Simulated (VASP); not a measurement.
Ga₂AsN: potential calculation (part 2 of 2)

Ga₂AsN (interface cell, 8 atoms in the cell); Kohn-Sham DFT of a periodic cell, LDA, VASP PAW LDA potentials, recommended, no spin polarisation (VASP 6.6.1); cutoff 220 eV, 3×2×2 k-mesh, Gaussian smearing of 0.05 eV. 

Geometry of the input (Å; fractional positions):
```
3.6265  0.0000  -0.0000
0.0000  5.1286  0.0000
0.0000  0.0000  7.3935
Ga 0.0000  0.0000  0.0000
Ga 0.5000  0.5000  0.3154
Ga 0.0000  0.0000  0.6309
Ga 0.5000  0.5000  0.8154
As 0.0000  0.2500  0.3154
As 0.5000  0.7500  0.0000
N  0.0000  0.2500  0.8154
N  0.5000  0.7500  0.6309
```

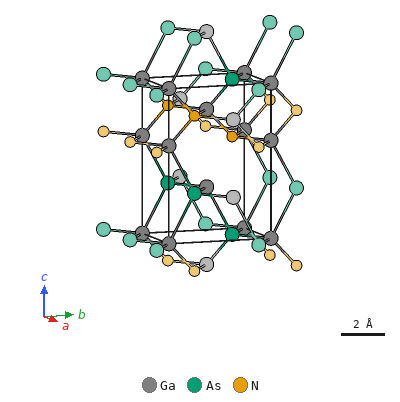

The structure as given in the input (ball-and-stick view of the cell of the calculation, seen slightly off an axis; neighbours outside the cell are drawn fainter). An atom can appear more than once, as a periodic image.

## Parts of OUTCAR, continued
```
 k-point     2 :       0.3333    0.0000    0.0000
  band No.  band energies     occupation
      1     -12.1561      2.00000
      2     -11.8390      2.00000
      3     -11.4399      2.00000
      4     -11.1649      2.00000
      5     -11.1443      2.00000
      6     -11.0757      2.00000
      7     -11.0326      2.00000
      8     -10.9530      2.00000
      9     -10.9302      2.00000
     10     -10.9229      2.00000
     11     -10.8769      2.00000
     12     -10.7633      2.00000
     13     -10.7540      2.00000
     14     -10.7305      2.00000
     15     -10.7103      2.00000
     16     -10.6992      2.00000
     17     -10.5394      2.00000
     18     -10.4822      2.00000
     19     -10.4155      2.00000
     20     -10.4045      2.00000
     21      -9.7832      2.00000
     22      -8.7967      2.00000
     23      -7.1247      2.00000
     24      -6.3863      2.00000
     25      -2.8076      2.00000
     26      -1.8524      2.00000
     27      -1.6607      2.00000
     28      -0.6262      2.00000
     29      -0.0813      2.00000
     30       0.6530      2.00000
     31       1.2692      2.00000
     32       1.4882      2.00000
     33       1.7454      2.00000
     34       2.0641      2.00000
     35       2.6618      2.00000
     36       4.2961      1.99989
     37       5.7152      0.00000
     38       6.4994      0.00000
     39       7.1495      0.00000
     40       7.3026      0.00000
     41       7.6478      0.00000
     42       8.4082      0.00000
     43       9.3102      0.00000

 k-point     3 :       0.0000    0.5000    0.0000
  band No.  band energies     occupation
      1     -12.1895      2.00000
      2     -11.8626      2.00000
      3     -11.4376      2.00000
      4     -11.1721      2.00000
      5     -11.1178      2.00000
      6     -11.0894      2.00000
      7     -11.0111      2.00000
      8     -10.9320      2.00000
      9     -10.9222      2.00000
     10     -10.8893      2.00000
     11     -10.8679      2.00000
     12     -10.8261      2.00000
     13     -10.7660      2.00000
     14     -10.7503      2.00000
     15     -10.7298      2.00000
     16     -10.6903      2.00000
     17     -10.5490      2.00000
     18     -10.4438      2.00000
     19     -10.4167      2.00000
     20     -10.3715      2.00000
     21      -9.8923      2.00000
     22      -9.5369      2.00000
     23      -7.6981      2.00000
     24      -7.2805      2.00000
     25      -2.7735      2.00000
     26      -2.3220      2.00000
     27      -0.5757      2.00000
     28      -0.0544      2.00000
     29       1.7774      2.00000
     30       2.1300      2.00000
     31       2.2879      2.00000
     32       2.5359      2.00000
     33       2.8114      2.00000
     34       3.3102      2.00000
     35       3.5713      2.00000
     36       3.5724      2.00000
     37       5.6094      0.00000
     38       6.2560      0.00000
     39       6.7886      0.00000
     40       7.4609      0.00000
     41       7.7293      0.00000
     42       8.4293      0.00000
     43      10.1965      0.00000

 k-point     4 :       0.3333    0.5000    0.0000
  band No.  band energies     occupation
      1     -12.1613      2.00000
      2     -11.8451      2.00000
      3     -11.4477      2.00000
      4     -11.1767      2.00000
      5     -11.1387      2.00000
      6     -11.0767      2.00000
      7     -11.0328      2.00000
      8     -10.9518      2.00000
      9     -10.9399      2.00000
     10     -10.9288      2.00000
     11     -10.8915      2.00000
     12     -10.7666      2.00000
     13     -10.7578      2.00000
     14     -10.7389      2.00000
     15     -10.7148      2.00000
     16     -10.6869      2.00000
     17     -10.5533      2.00000
     18     -10.4834      2.00000
     19     -10.4195      2.00000
     20     -10.4044      2.00000
     21      -9.3392      2.00000
     22      -9.1928      2.00000
     23      -7.0315      2.00000
     24      -6.3641      2.00000
     25      -2.8434      2.00000
     26      -2.3674      2.00000
     27      -1.8848      2.00000
     28      -1.7980      2.00000
     29       0.1666      2.00000
     30       0.6333      2.00000
     31       1.5774      2.00000
     32       1.6955      2.00000
     33       2.3009      2.00000
     34       2.5581      2.00000
     35       3.0842      2.00000
     36       3.7928      2.00000
     37       5.5685      0.00000
     38       6.1574      0.00000
     39       7.8655      0.00000
     40       8.1549      0.00000
     41       8.7051      0.00000
     42       9.1283      0.00000
     43       9.5710      0.00000

 k-point     5 :       0.0000    0.0000    0.5000
  band No.  band energies     occupation
      1     -12.2200      2.00000
      2     -11.8524      2.00000
      3     -11.4538      2.00000
      4     -11.1852      2.00000
      5     -11.1528      2.00000
      6     -11.1049      2.00000
      7     -11.0125      2.00000
      8     -10.9405      2.00000
      9     -10.9109      2.00000
     10     -10.9074      2.00000
     11     -10.8777      2.00000
     12     -10.8423      2.00000
     13     -10.7765      2.00000
     14     -10.7629      2.00000
     15     -10.7437      2.00000
     16     -10.6883      2.00000
     17     -10.5733      2.00000
     18     -10.4485      2.00000
     19     -10.4198      2.00000
     20     -10.3763      2.00000
     21     -10.3325      2.00000
     22      -8.7702      2.00000
     23      -8.1341      2.00000
     24      -6.7071      2.00000
     25      -3.2226      2.00000
     26      -1.4574      2.00000
     27      -0.6271      2.00000
     28       0.4297      2.00000
     29       0.8653      2.00000
     30       1.0499      2.00000
     31       1.8334      2.00000
     32       2.7302      2.00000
     33       2.7567      2.00000
     34       3.1422      2.00000
     35       3.4546      2.00000
     36       4.1035      2.00000
     37       5.7391      0.00000
     38       6.2590      0.00000
     39       7.1567      0.00000
     40       7.2936      0.00000
     41       7.5801      0.00000
     42       7.7714      0.00000
     43       9.5305      0.00000

 k-point     6 :       0.3333    0.0000    0.5000
  band No.  band energies     occupation
      1     -12.1566      2.00000
      2     -11.8392      2.00000
      3     -11.4374      2.00000
      4     -11.1641      2.00000
      5     -11.1386      2.00000
      6     -11.0755      2.00000
      7     -11.0244      2.00000
      8     -10.9568      2.00000
      9     -10.9311      2.00000
     10     -10.9236      2.00000
     11     -10.8782      2.00000
     12     -10.7694      2.00000
     13     -10.7527      2.00000
     14     -10.7318      2.00000
     15     -10.7136      2.00000
     16     -10.6943      2.00000
     17     -10.5401      2.00000
     18     -10.4870      2.00000
     19     -10.4173      2.00000
     20     -10.4047      2.00000
     21      -9.7631      2.00000
     22      -8.7906      2.00000
     23      -7.3789      2.00000
     24      -6.1744      2.00000
     25      -2.8209      2.00000
     26      -1.9203      2.00000
     27      -0.7686      2.00000
     28      -0.7541      2.00000
     29      -0.0296      2.00000
     30       0.2066      2.00000
     31       1.1218      2.00000
     32       1.2718      2.00000
     33       1.5662      2.00000
     34       2.3453      2.00000
     35       2.3869      2.00000
     36       3.2528      2.00000
     37       6.4137      0.00000
     38       7.1374      0.00000
     39       7.4204      0.00000
     40       7.8292      0.00000
     41       8.2326      0.00000
     42       8.5106      0.00000
     43       9.5488      0.00000

 k-point     7 :       0.0000    0.5000    0.5000
  band No.  band energies     occupation
      1     -12.1879      2.00000
      2     -11.8610      2.00000
      3     -11.4423      2.00000
      4     -11.1749      2.00000
      5     -11.1284      2.00000
      6     -11.0943      2.00000
      7     -11.0195      2.00000
      8     -10.9399      2.00000
      9     -10.9151      2.00000
     10     -10.9122      2.00000
     11     -10.8620      2.00000
     12     -10.8382      2.00000
     13     -10.7720      2.00000
     14     -10.7552      2.00000
     15     -10.7379      2.00000
     16     -10.6834      2.00000
     17     -10.5630      2.00000
     18     -10.4448      2.00000
     19     -10.4264      2.00000
     20     -10.3743      2.00000
     21      -9.8673      2.00000
     22      -9.5059      2.00000
     23      -7.7918      2.00000
     24      -7.3922      2.00000
     25      -2.3250      2.00000
     26      -1.4402      2.00000
     27      -1.1332      2.00000
     28      -0.1845      2.00000
     29       1.0268      2.00000
     30       1.7686      2.00000
     31       1.8860      2.00000
     32       2.1454      2.00000
     33       2.5099      2.00000
     34       3.2375      2.00000
     35       3.5290      2.00000
     36       4.3010      1.99980
     37       6.0799      0.00000
     38       6.7181      0.00000
     39       7.5897      0.00000
     40       7.6868      0.00000
     41       7.8793      0.00000
     42       9.2362      0.00000
     43       9.6027      0.00000

 k-point     8 :       0.3333    0.5000    0.5000
  band No.  band energies     occupation
      1     -12.1597      2.00000
      2     -11.8439      2.00000
      3     -11.4392      2.00000
      4     -11.1824      2.00000
      5     -11.1359      2.00000
      6     -11.0817      2.00000
      7     -11.0273      2.00000
      8     -10.9610      2.00000
      9     -10.9406      2.00000
     10     -10.9242      2.00000
     11     -10.8931      2.00000
     12     -10.7745      2.00000
     13     -10.7561      2.00000
     14     -10.7339      2.00000
     15     -10.7128      2.00000
     16     -10.6933      2.00000
     17     -10.5577      2.00000
     18     -10.4883      2.00000
     19     -10.4233      2.00000
     20     -10.4024      2.00000
     21      -9.3239      2.00000
     22      -9.1755      2.00000
     23      -7.1005      2.00000
     24      -6.4508      2.00000
     25      -2.7943      2.00000
     26      -2.3156      2.00000
     27      -1.6835      2.00000
     28      -1.3125      2.00000
     29       0.2259      2.00000
     30       0.6387      2.00000
     31       1.1458      2.00000
     32       1.2585      2.00000
     33       1.9989      2.00000
     34       2.2262      2.00000
     35       2.9526      2.00000
     36       3.6616      2.00000
     37       6.4985      0.00000
     38       7.1384      0.00000
     39       7.5286      0.00000
     40       8.0484      0.00000
     41       8.5752      0.00000
     42       8.9308      0.00000
     43      10.2879      0.00000

------------------------ aborting loop because EDIFF is reached ----------------------------------------

  FORCE on cell =-STRESS in cart. coord.  units (eV):
  Direction    XX          YY          ZZ          XY          YZ          ZX
  --------------------------------------------------------------------------------------
  -------------------------------------------------------------------------------------
  Total      -26.8556689    -21.1180035    -20.3184947      0.0000000     10.3330098      0.0000000
  in kB     -312.9055609   -246.0538504   -236.7384707      0.0000000    120.3938076      0.0000000
  external PRESSURE =    -265.2326274 kB  Pullay stress =       0.0000000 kB

 VOLUME and BASIS-vectors are now :
 -----------------------------------------------------------------------------
  energy-cutoff  :      220.00
  volume of cell :      137.51
      direct lattice vectors                 reciprocal lattice vectors
     3.626461941  0.000000000  0.000000000     0.275750860  0.000000000  0.000000000
     0.000000000  5.128591660  0.000000000     0.000000000  0.194985303  0.000000000
     0.000000000  0.000000000  7.393533224     0.000000000  0.000000000  0.135253331

 POSITION                                       TOTAL-FORCE (eV/Angst)
 -----------------------------------------------------------------------------------
      0.00000      0.00000      0.00000         0.000000      2.461423      1.783302
      1.81323      2.56430      2.33215         0.000000      2.775353      0.514451
      0.00000      0.00000      4.66430         0.000000     -1.874751     -2.087137
      1.81323      2.56430      6.02892         0.000000    -10.289307     -9.257485
      0.00000      1.28215      2.33215         0.000000     -2.581917      0.374383
      1.81323      3.84644      0.00000         0.000000      5.981808     11.407393
      0.00000      1.28215      6.02892         0.000000      2.022771     -0.205325
      1.81323      3.84644      4.66430         0.000000      1.504620     -2.529581
 -----------------------------------------------------------------------------------
    total drift:                                0.000000     -0.000313      0.002621

  FREE ENERGIE OF THE ION-ELECTRON SYSTEM (eV)
  ---------------------------------------------------
  free  energy   TOTEN  =       -38.8961801052 eV

  energy  without entropy=      -38.8961703313  energy(sigma->0) =      -38.89617522
```

## CONTCAR
```
Ga2AsN
   1.00000000000000
     3.6264619407000001    0.0000000000000000    0.0000000000000000
     0.0000000000000000    5.1285916599999997    0.0000000000000000
     0.0000000000000000    0.0000000000000000    7.3935332243999996
  Ga              As              N
     4     2     2
Direct
     0.0000000000000000    0.0000000000000000    0.0000000000000000
     0.5000000000000000    0.5000000000000000    0.3154312724999997
     0.0000000000000000    0.0000000000000000    0.6308625451000012
     0.5000000000000000    0.5000000000000000    0.8154312724999997
     0.0000000000000000    0.2500000000000000    0.3154312724999997
     0.5000000000000000    0.7500000000000000    0.0000000000000000
     0.0000000000000000    0.2500000000000000    0.8154312724999997
     0.5000000000000000    0.7500000000000000    0.6308625451000012

  0.00000000E+00  0.00000000E+00  0.00000000E+00
  0.00000000E+00  0.00000000E+00  0.00000000E+00
  0.00000000E+00  0.00000000E+00  0.00000000E+00
  0.00000000E+00  0.00000000E+00  0.00000000E+00
  0.00000000E+00  0.00000000E+00  0.00000000E+00
  0.00000000E+00  0.00000000E+00  0.00000000E+00
  0.00000000E+00  0.00000000E+00  0.00000000E+00
  0.00000000E+00  0.00000000E+00  0.00000000E+00
```

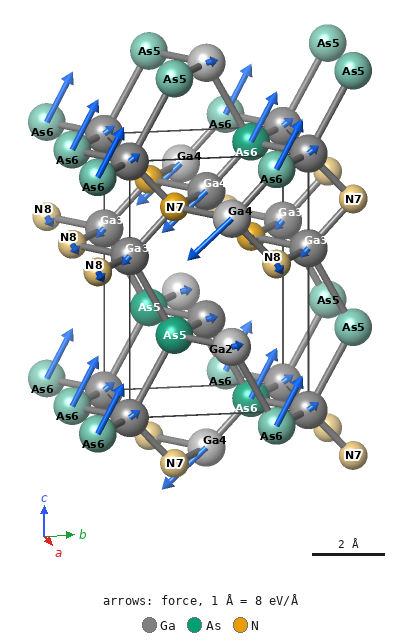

Forces on the atoms as blue arrows (ball-and-stick view of the cell of the calculation, seen slightly off an axis; neighbours outside the cell are drawn fainter; atoms are numbered from 1 in the order of the input). The largest act on Ga4 (13.84 eV/Å); As6 (12.88 eV/Å). 

## Results in brief

| quantity | value |
| --- | --- |
| outcome | converged |
| electrons treated | 72 |
| free energy | −38.8962 eV |
| gap on the k-point mesh | 0.26 eV |
| largest force (length of the vector) | 13.841 eV/Å |
| hardware | 2 threads of Intel Xeon (Sapphire Rapids), 176 GiB of memory available, shared host |
| wall time | 13 s (CPU time 25 s) |
| peak memory | 0.12 GiB |

## Notes

The mesh needn't hold the band edges, so the true gap of this method can differ. The k-point mesh may be coarse for a cell of this size, so the results may not be converged.

A closer look at the VASP input:

There is a fault in the input of the VASP run above. ENCUT = 220 eV lies below the default cutoff (ENMAX) of the N potential. An incomplete basis shows most in the stress, where it acts as a false pressure (Pulay stress), and so also in a relaxed cell. The usual choice for stresses is about 1.3 times the largest ENMAX.

So the calculation was run again with this line in the INCAR, all else as before:

```
ENCUT = 520
```

|  | first run | second run |
| --- | --- | --- |
| pressure (GPa) | -26.52 | 8.96 |
| gap on the k mesh (eV) | 0.26 | 0.10 |
| largest force on an atom (eV/Å) | 13.841 | 13.825 |

With the change the pressure rises by 35.48 GPa and the gap falls by 0.16 eV. As far as this setting goes, the second run's values are the better ones. The other settings and the input cell are as before, and weren't tested.

Both runs used VASP 6.6.1, the later one in a build with local bug fixes that don't change this comparison. The second took 44 s on one core of an Intel Xeon 6975P-C, on a shared host.

The run was launched with:

```sh
cat potpaw_LDA.64/Ga_d/POTCAR potpaw_LDA.64/As/POTCAR potpaw_LDA.64/N/POTCAR > POTCAR
mpirun -np 2 vasp_std > vasp.out
```
